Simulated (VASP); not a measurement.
# GW on WSe2

How does the gap of WSe2 change from the starting functional to GW? The cell has space group P6_3/mmc. The start is a cell from a database of measured crystal structures.

Main program and level: VASP 6.6.1; PBE, no spin polarisation; plane waves and PAW (W_sv_GW, Se_GW), in the first sound run; inputs show where later runs differ.

**Measured values to reproduce.**

“Time-resolved XUV ARPES with tunable 24–33 eV laser pulses at 30 meV resolution” (2019, pmc:6684652) reports for WSe2, 2H, by time-resolved ARPES, 1.59 eV pump and 30 eV probe (bulk layered crystal, photoexcited electrons in Q valleys): band gap (indirect gap, valence band maximum at Gamma to conduction band …) 1.3 eV [energy of photoexcited electrons at Q above the valence band top in a pumped sample …].

Most raw output is cut from this account.

The database entry behind the starting cell differs from later determinations by our own check (a about 0.2 % long), so it need not match the best structure at ambient conditions.

**1. The starting structure**

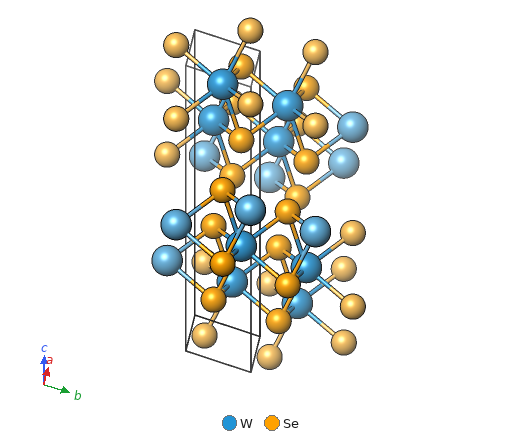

The cell as given, from a free direction (tungsten blue, selenium orange). 2×2×1 cells are drawn. Some periodic images of atoms are drawn too.

As a file:

```cif
data_structure
_symmetry_space_group_name_H-M 'P6_3/mmc'
_symmetry_Int_Tables_number 194
_cell_length_a 3.2900
_cell_length_b 3.2900
_cell_length_c 12.9700
_cell_angle_alpha 90.000
_cell_angle_beta 90.000
_cell_angle_gamma 120.000
_cell_volume 121.58
loop_
_atom_site_label
_atom_site_type_symbol
_atom_site_symmetry_multiplicity
_atom_site_Wyckoff_symbol
_atom_site_fract_x
_atom_site_fract_y
_atom_site_fract_z
_atom_site_occupancy
W1 W 2 c 0.33333 0.66667 0.25000 1
Se1 Se 4 f 0.33333 0.66667 0.62100 1
```

**2. Ground state**

The orbitals come from a self-consistent PBE run with a tight EDIFF and a narrow smearing. KPOINTS_OPT adds the bands along a path, which shows whether the mesh holds the band edges.

The input, INCAR:

```
SYSTEM = WSe2
PREC = Accurate
ENCUT = 340
EDIFF = 1E-08
NELM = 100
ISMEAR = 0
SIGMA = 0.01
LREAL = .FALSE.
ALGO = Normal
GGA = PE
NBANDS = 32
LASPH = .TRUE.
LORBIT = 11
LWAVE = .TRUE.
LCHARG = .FALSE.
KPAR = 4
```

The input, POSCAR:

```
WSe2
1.0
    3.2900000000      0.0000000000      0.0000000000
   -1.6450000000      2.8492235785      0.0000000000
    0.0000000000      0.0000000000     12.9700000000
W Se
2 4
Direct
    0.3333333333      0.6666666667      0.2500000000
    0.6666666667      0.3333333333      0.7500000000
    0.3333333333      0.6666666667      0.6210000000
    0.6666666667      0.3333333333      0.1210000000
    0.3333333333      0.6666666667      0.8790000000
    0.6666666667      0.3333333333      0.3790000000
```

The input, KPOINTS:

```
Automatic mesh
0
Gamma
6 6 1
0 0 0
```

The input, KPOINTS_OPT:

```
Line mode
12
Line-mode
Reciprocal
  0.00000000   0.00000000   0.00000000 GAMMA
  0.50000000   0.00000000   0.00000000 M

  0.50000000   0.00000000   0.00000000 M
  0.33333333   0.33333333   0.00000000 K

  0.33333333   0.33333333   0.00000000 K
  0.00000000   0.00000000   0.00000000 GAMMA

  0.00000000   0.00000000   0.00000000 GAMMA
  0.00000000   0.00000000   0.50000000 A

  0.00000000   0.00000000   0.50000000 A
  0.50000000   0.00000000   0.50000000 L

  0.50000000   0.00000000   0.50000000 L
  0.33333333   0.33333333   0.50000000 H

  0.33333333   0.33333333   0.50000000 H
  0.00000000   0.00000000   0.50000000 A

  0.50000000   0.00000000   0.50000000 L
  0.50000000   0.00000000   0.00000000 M

  0.33333333   0.33333333   0.00000000 K
  0.33333333   0.33333333   0.50000000 H
```

PAW data sets: W_sv_GW and Se_GW (PBE family, release 64).

Run with:

```
$ mpirun -np 8 vasp_std
```

Run time: 48 s. Hardware: 8 MPI ranks of AMD EPYC 7R43, shared host; peak memory 1.2 GiB.

Numbers from this step:

| Item | Value |
| --- | --- |
| free energy (TOTEN) | -47.22 eV |
| Fermi energy | 6.695 eV |
| pressure | 2.480 GPa |
| least gap on mesh and path | 0.9467 eV |
| least direct gap on mesh and path | 1.521 eV |

The highest empty bands on the path are converged less tightly, to about 0.1 eV. The electronic bands at the labelled points (eV, zero at the valence-band top; v1 is the highest filled band, c1 the lowest empty one):

```csv
point,v4,v3,v2,v1,c1,c2,c3,c4
Γ,-1.50,-1.11,-1.06,0.00,2.64,2.64,2.69,2.69
M,-1.44,-1.36,-1.28,-1.11,2.12,2.16,2.31,2.64
K,-2.55,-2.55,-0.45,-0.20,1.32,1.32,1.89,3.07
Γ,-1.50,-1.11,-1.06,0.00,2.64,2.64,2.69,2.69
A,-1.53,-1.53,-0.22,-0.22,2.64,2.64,2.64,2.64
L,-1.34,-1.34,-1.24,-1.24,2.14,2.14,2.51,2.51
H,-2.73,-2.73,-0.34,-0.34,1.32,1.32,2.43,2.43
A,-1.53,-1.53,-0.22,-0.22,2.64,2.64,2.64,2.65
jump to L,-1.34,-1.34,-1.24,-1.24,2.14,2.14,2.51,2.51
M,-1.44,-1.36,-1.28,-1.11,2.12,2.16,2.31,2.64
jump to K,-2.55,-2.55,-0.45,-0.20,1.32,1.32,1.89,3.07
H,-2.73,-2.73,-0.34,-0.34,1.32,1.32,2.43,2.43
```

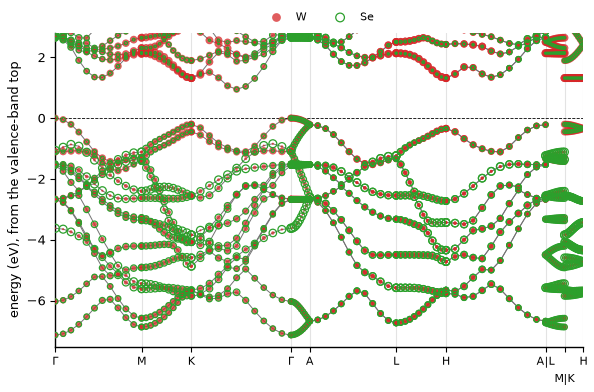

Electronic bands along the path; dots are coloured as in the legend, and their area grows with the weight.

The cell has a gap of 0.947 eV on mesh and path and a pressure of +2.5 GPa, which holds the misfit of the given cell and coordinates with this functional, and any error of cutoff, mesh and data sets. Spin-orbit coupling is left out, which can shift or reorder these edges. Forces of up to 0.17 eV/Å remain in these settings.

**3. Empty bands**

The next step needs empty bands that the ground-state run didn't converge, so the Hamiltonian is diagonalised exactly for NBANDS bands, in a single step. LOPTICS writes the k-derivatives of the orbitals (WAVEDER), which give the long-wavelength limit of the screening.

The input, INCAR:

```
SYSTEM = WSe2
PREC = Accurate
ENCUT = 340
ISMEAR = 0
SIGMA = 0.01
LREAL = .FALSE.
GGA = PE
NBANDS = 200
LASPH = .TRUE.
ALGO = Exact
NELM = 1
LWAVE = .TRUE.
LCHARG = .FALSE.
LOPTICS = .TRUE.
NEDOS = 1000
CSHIFT = 0.1
```

POSCAR is that of step 2.

KPOINTS is that of step 2.

Run with:

```
$ mpirun -np 8 vasp_std
```

Elapsed: 29 s, on 8 MPI ranks; peak memory 1.4 GiB.

WAVECAR now holds 200 bands for 52 electrons. Its independent-particle dielectric tensor has xx, yy, zz = 16.9, 16.9, 11.9 on this mesh, which isn't tested for convergence in mesh or bands and lacks local fields.

**4. G0W0, ENCUTGW 80, bands in the sums 200**

This step: G0W0 on PBE, no spin polarisation; plane waves and PAW (W_sv_GW, Se_GW) (VASP 6.6.1).

G0W0 keeps orbitals and screening fixed and shifts each of the lowest NBANDSGW levels once.

The input, INCAR:

```
SYSTEM = WSe2
PREC = Accurate
ENCUT = 340
ISMEAR = 0
SIGMA = 0.01
LREAL = .FALSE.
GGA = PE
NBANDS = 200
LASPH = .TRUE.
ALGO = EVGW0
NELMGW = 1
ENCUTGW = 80
NOMEGA = 48
PRECFOCK = Fast
NBANDSGW = 40
LWAVE = .FALSE.
LCHARG = .FALSE.
```

POSCAR is that of step 3.

KPOINTS is that of step 3.

Run with:

```
$ mpirun -np 8 vasp_std
```

Wall time 2.6 min (8 MPI ranks); peak memory 1.4 GiB; 21 min of CPU time.

This step gave:

| Quantity | Value |
| --- | --- |
| quasiparticle gap on the mesh | 1.355 eV |
| smallest direct quasiparticle gap on the mesh | 2.091 eV |
| gap of the starting orbitals on the mesh | 0.9700 eV |

GW takes the gap from 0.970 to 1.355 eV. The mesh misses a band edge: at the starting level the path gave a gap 0.02 eV smaller. Spin-orbit coupling is left out. The value holds for 200 bands, ENCUTGW = 80 eV and this mesh, and isn't shown to be converged in them. VASP warns that the automatic setting of its frequency mesh failed and advises more k points, so the value is in doubt.

**5. Empty bands**

This step: PBE, no spin polarisation; plane waves and PAW (W_sv_GW, Se_GW) (VASP 6.6.1).

The empty bands are made again, for the run that follows.

The input, INCAR:

```
SYSTEM = WSe2
PREC = Accurate
ENCUT = 340
ISMEAR = 0
SIGMA = 0.01
LREAL = .FALSE.
GGA = PE
NBANDS = 320
LASPH = .TRUE.
ALGO = Exact
NELM = 1
LWAVE = .TRUE.
LCHARG = .FALSE.
LOPTICS = .TRUE.
NEDOS = 1000
CSHIFT = 0.1
```

POSCAR is that of step 4.

KPOINTS is that of step 4.

Run with:

```
$ mpirun -np 8 vasp_std
```

Elapsed: 28 s, on 8 MPI ranks; peak memory 1.5 GiB; 3.5 min of CPU time.

WAVECAR now holds 320 bands for 52 electrons.

**6. G0W0, ENCUTGW 110, bands in the sums 320**

This step: G0W0 on PBE, no spin polarisation; plane waves and PAW (W_sv_GW, Se_GW) (VASP 6.6.1).

ENCUTGW rises to 110 eV and the bands with it, to about the number of plane waves under that cutoff.

The input, INCAR:

```
SYSTEM = WSe2
PREC = Accurate
ENCUT = 340
ISMEAR = 0
SIGMA = 0.01
LREAL = .FALSE.
GGA = PE
NBANDS = 320
LASPH = .TRUE.
ALGO = EVGW0
NELMGW = 1
ENCUTGW = 110
NOMEGA = 48
PRECFOCK = Fast
NBANDSGW = 40
LWAVE = .FALSE.
LCHARG = .FALSE.
```

POSCAR is that of step 5.

KPOINTS is that of step 5.

Run with:

```
$ mpirun -np 8 vasp_std
```

It took 4.3 min on 8 MPI ranks; peak memory 2.2 GiB.

The gap is now 1.389 eV, +33 meV against the GW run before. The mesh misses a band edge: at the starting level the path gave a gap 0.02 eV smaller. Spin-orbit coupling is left out. VASP warns that the automatic setting of its frequency mesh failed and advises more k points, so the value is in doubt.

**7. Empty bands**

This step: PBE, no spin polarisation; plane waves and PAW (W_sv_GW, Se_GW) (VASP 6.6.1).

The input, INCAR:

```
SYSTEM = WSe2
PREC = Accurate
ENCUT = 340
ISMEAR = 0
SIGMA = 0.01
LREAL = .FALSE.
GGA = PE
NBANDS = 464
LASPH = .TRUE.
ALGO = Exact
NELM = 1
LWAVE = .TRUE.
LCHARG = .FALSE.
LOPTICS = .TRUE.
NEDOS = 1000
CSHIFT = 0.1
```

POSCAR is that of step 6.

KPOINTS is that of step 6.

Run with:

```
$ mpirun -np 8 vasp_std
```

The job ended after 31 s (8 MPI ranks; peak memory 1.5 GiB).

WAVECAR now holds 464 bands for 52 electrons.

**8. G0W0, ENCUTGW 140, bands in the sums 464**

This step: G0W0 on PBE, no spin polarisation; plane waves and PAW (W_sv_GW, Se_GW) (VASP 6.6.1).

ENCUTGW rises to 140 eV and the bands with it, to about the number of plane waves under that cutoff.

The input, INCAR:

```
SYSTEM = WSe2
PREC = Accurate
ENCUT = 340
ISMEAR = 0
SIGMA = 0.01
LREAL = .FALSE.
GGA = PE
NBANDS = 464
LASPH = .TRUE.
ALGO = EVGW0
NELMGW = 1
ENCUTGW = 140
NOMEGA = 48
PRECFOCK = Fast
NBANDSGW = 40
LWAVE = .FALSE.
LCHARG = .FALSE.
```

POSCAR is that of step 7.

KPOINTS is that of step 7.

Run with:

```
$ mpirun -np 8 vasp_std
```

Elapsed: 7.1 min, on 8 MPI ranks; peak memory 3.2 GiB; 57 min of CPU time.

The gap is now 1.410 eV, +21 meV against the GW run before. The mesh misses a band edge: at the starting level the path gave a gap 0.02 eV smaller. Spin-orbit coupling is left out. VASP warns that the automatic setting of its frequency mesh failed and advises more k points, so the value is in doubt.

**9. G0W0, one more run**

This run repeats the step with a slip in the input.

INCAR: that of step 8 with these lines changed.

```diff
@@ -7,3 +7,3 @@
 GGA = PE
-NBANDS = 464
+NBANDS = 696
 LASPH = .TRUE.
```

POSCAR is that of step 8.

KPOINTS is that of step 8.

Run with:

```
$ mpirun -np 8 vasp_std
```

The job ended after 10 min (8 MPI ranks; peak memory 3.5 GiB).

The run converged, but on settings that are not sound, so its numbers are not to be trusted.

The fault in the input: band count unlike the orbitals file (NBANDS = 696). 

**10. Summary**

This step: GW series: G0W0 on PBE; plane waves and PAW (VASP 6.6.1).

Derived from the runs above.

Numbers from this step:

* gap extrapolated to a complete basis: 1.449 eV
* direct gap extrapolated to a complete basis: 2.089 eV

Cost is wall time times ranks on a shared host, with the step that makes the empty bands. GW runs:

| level | bands | ENCUTGW (eV) | NOMEGA | k mesh | starting gap (eV) | quasiparticle gap (eV) | direct gap (eV) | cost (core minutes) |
| --- | --- | --- | --- | --- | --- | --- | --- | --- |
| G0W0 | 200 | 80 | 48 | 6x6x1 | 0.97 | 1.355 | 2.091 | 25.07 |
| G0W0 | 320 | 110 | 48 | 6x6x1 | 0.97 | 1.389 | 2.09 | 38.41 |
| G0W0 | 464 | 140 | 48 | 6x6x1 | 0.97 | 1.41 | 2.09 | 61.21 |

**11. Outcome**

```json
{
 "G0W0 on PBE, 464 bands, ENCUTGW 140 eV, NOMEGA 48, mesh 6×6×1": "0.970 → 1.410 eV",
 "G0W0 on PBE, 200 bands, ENCUTGW 80 eV, NOMEGA 48, mesh 6×6×1": "0.970 → 1.355 eV",
 "gap at a complete basis (linear in ENCUTGW^-3/2)": "1.45 eV"
}
```

In words: G0W0 gives a quasiparticle gap of 1.410 eV on the mesh, 0.44 eV over the PBE gap on the same mesh. On mesh and path the starting valence top lies at Γ and the conduction bottom at (0.182, 0.182, 0), so the starting gap is indirect. The GW mesh misses an edge: at the starting level the gap along the path is 0.02 eV smaller, and with that offset the quasiparticle gap would be about 1.39 eV. The steps of the series move the gap by +33, +21 meV; the last costs 1.6 times the one before. The last step lies within a tolerance of 30 meV, picked for this account, and the last two together move the gap by +55 meV. Extrapolated from the last three points to a complete basis, the gap is 1.45 eV, +40 meV from the dearest run. The extrapolation removes the error of the response basis alone, at this mesh, ENCUT and data set. Spin-orbit coupling is left out; with W and Se in the cell it can split or shift band edges, by an amount that depends on which atoms form them and isn't tested here. The atoms weren't relaxed and carry forces of up to 0.17 eV/Å at PBE in the first static run, so the numbers belong to the given coordinates, and a relaxation would change them. VASP warned that the automatic setting of its frequency mesh failed, and advised more k points, in all GW runs. Those values are in doubt. Not tabulated here, as repeats of values shown or as unfit to read for their mesh, reference level or band range: eps2 curves (empty bands); eps1 curves and static values (empty bands); gaps (empty bands). The run with band count unlike the orbitals file isn't used: NBANDS no longer fits the files of the step before, so WAVEDER isn't read and the long-wavelength screening is lost. It gave 3.136 eV for the quasiparticle gap on the mesh, against 1.355 eV in the first run without the slip.

Calculation against experiment:

```
                 quantity  measured              PBE      G0W0 on PBE
band gap (least gap) (eV)       1.3  0.95 (-0.35 eV)  1.41 (+0.11 eV)
```

Measured values from pmc:6684652 (2019).

**Verdict.** The band gap is off by +0.11 eV at G0W0 on PBE. Spin-orbit coupling, left out here, can change the gap with such heavy elements. Zero-point and thermal motion shift the measured gap. No cell relaxation is part of this session.

**Going back to the frequency grid**

The log of the run of step 4 flags a fault:

```text
 -----------------------------------------------------------------------------
|                                                                             |
|           W    W    AA    RRRRR   N    N  II  N    N   GGGG   !!!           |
|           W    W   A  A   R    R  NN   N  II  NN   N  G    G  !!!           |
|           W    W  A    A  R    R  N N  N  II  N N  N  G       !!!           |
|           W WW W  AAAAAA  RRRRR   N  N N  II  N  N N  G  GGG   !            |
|           WW  WW  A    A  R   R   N   NN  II  N   NN  G    G                |
|           W    W  A    A  R    R  N    N  II  N    N   GGGG   !!!           |
|                                                                             |
|     Automatic setting of frequency mesh for GW failed. Frequency mesh       |
|     properly not suitable for determining QP energies. Consider             |
|     increasing number of kpoints.                                           |
|                                                                             |
 -----------------------------------------------------------------------------
```

With NOMEGA = 48 and the range left to VASP, the grid reaches 416 eV, and near 10 eV its points lie 0.98 eV apart. Its first step, 1.11 eV, is too large beside a starting gap of 0.97 eV. The warning suggests more k points, but the grid itself can be refined on the same mesh. Unless CSHIFT is set, fewer frequencies also mean a wider broadening of the response, and a wide broadening shifts the quasiparticle levels.

The rerun takes more frequencies, sets the end of the grid's dense part (OMEGAMAX), and fixes CSHIFT so that grid and broadening can be tested one at a time. After a fresh ground state and empty bands, the GW step runs with these changes:

```diff
-NOMEGA = 48
+NOMEGA = 384
+MAXMEM = 1400
+OMEGAMAX = 30
+CSHIFT = 0.2
```

MAXMEM only caps each rank's memory. Started by `mpirun -np 8 vasp_std`, it gives these band edges in OUTCAR:

```text
 k-point   1 :       0.0000    0.0000    0.0000
  band No.  KS-energies  QP-energies   sigma(KS)   V_xc(KS)     V^pw_x(r,r')   Z            occupation Imag(sigma)
    ...
     26       6.5890       6.7260     -14.6358     -14.8173     -15.4326       0.7548       2.0000       0.0191
    ...
 k-point   5 :       0.1667    0.1667    0.0000
  band No.  KS-energies  QP-energies   sigma(KS)   V_xc(KS)     V^pw_x(r,r')   Z            occupation Imag(sigma)
    ...
     27       7.5590       7.9208     -12.8751     -13.3491      -9.5667       0.7632       0.0000      -0.0346
```

All runs of the test:

| run | NOMEGA | OMEGAMAX (eV) | CSHIFT (eV) | spacing near 10 eV (eV) | grid warning | gap (eV) | wall time |
| --- | --- | --- | --- | --- | --- | --- | --- |
| first run | 48 | default | default | 0.98 | yes | 1.355 | 2.6 min |
| the same again | 48 | default | default | 0.98 | yes | 1.355 | 1.7 min |
| test | 192 | 30 | 0.4 | 0.31 | no | 1.208 | 1.8 min |
| test | 192 | 30 | 0.2 | 0.31 | no | 1.198 | 1.7 min |
| rerun | 384 | 30 | 0.2 | 0.15 | no | 1.195 | 2 min |

Doubling the grid from 192 to 384 points moves the gap by 3 meV, and the warning is gone. Halving the broadening from 0.4 to 0.2 eV moves it by 10 meV. So the frequency integration is now good to about 0.02 eV. The first run was on 8 MPI ranks of AMD EPYC 7R43 (Zen 3), shared host. The new runs used another build of VASP 6.6.1, on 8 MPI ranks of AMD EPYC (Zen 3) in a virtual machine, shared host.

Each of these GW runs was repeated in this way:

| run | first gap (eV) | rerun (eV) | change (eV) | direct gap (eV) | NOMEGA | last doubling (eV) | wall time, on various hosts |
| --- | --- | --- | --- | --- | --- | --- | --- |
| G0W0 on PBE, 200 bands, ENCUTGW 80 eV (step 4) | 1.355 | 1.195 | -0.160 | 2.091 → 1.935 | 48 → 384 | -0.003 | 2.6 min (8 ranks) → 2 min (8 ranks) |
| G0W0 on PBE, 320 bands, ENCUTGW 110 eV (step 6) | 1.389 | 1.229 | -0.160 | 2.090 → 1.932 | 48 → 384 | -0.003 | 4.3 min (8 ranks) → 2.8 min (8 ranks) |
| G0W0 on PBE, 464 bands, ENCUTGW 140 eV (step 8) | 1.410 | 1.251 | -0.159 | 2.090 → 1.932 | 48 → 384 | -0.003 | 7.1 min (8 ranks) → 6.8 min (16 ranks) |

The coarse grids put every gap about 0.16 eV too high. The reruns' values replace them. Differences between these gaps change by up to 0.001 eV. The gap extrapolated in ENCUTGW^(-3/2) (from 3 runs) becomes 1.291 eV in place of 1.449 eV. Anything else that rests on VASP's first quasiparticle levels still carries the first grid's error. Convergence in the bands, the response cutoff and the k mesh is a separate matter, which this test doesn't settle.

[Lines on the potential files, build, host, timing and source positions are cut from VASP's logs without a mark.]

[Logs are printed without paths, hosts, clocks, repeated set-up lines and the standing remarks that a program may print on its own settings, such as how far it seeks lower states.]

[Hosts, paths, dates, database ids (printed as entryN), source tags and the programs' standing remarks are cut or masked in the printed files.]

[Pressures printed for these runs are not shown converged in the cutoff: they can be off by several GPa and have the wrong sign.]

[In band tables of VASP the shares of atoms and orbitals are scaled to a sum of 1 inside the atoms' spheres.]
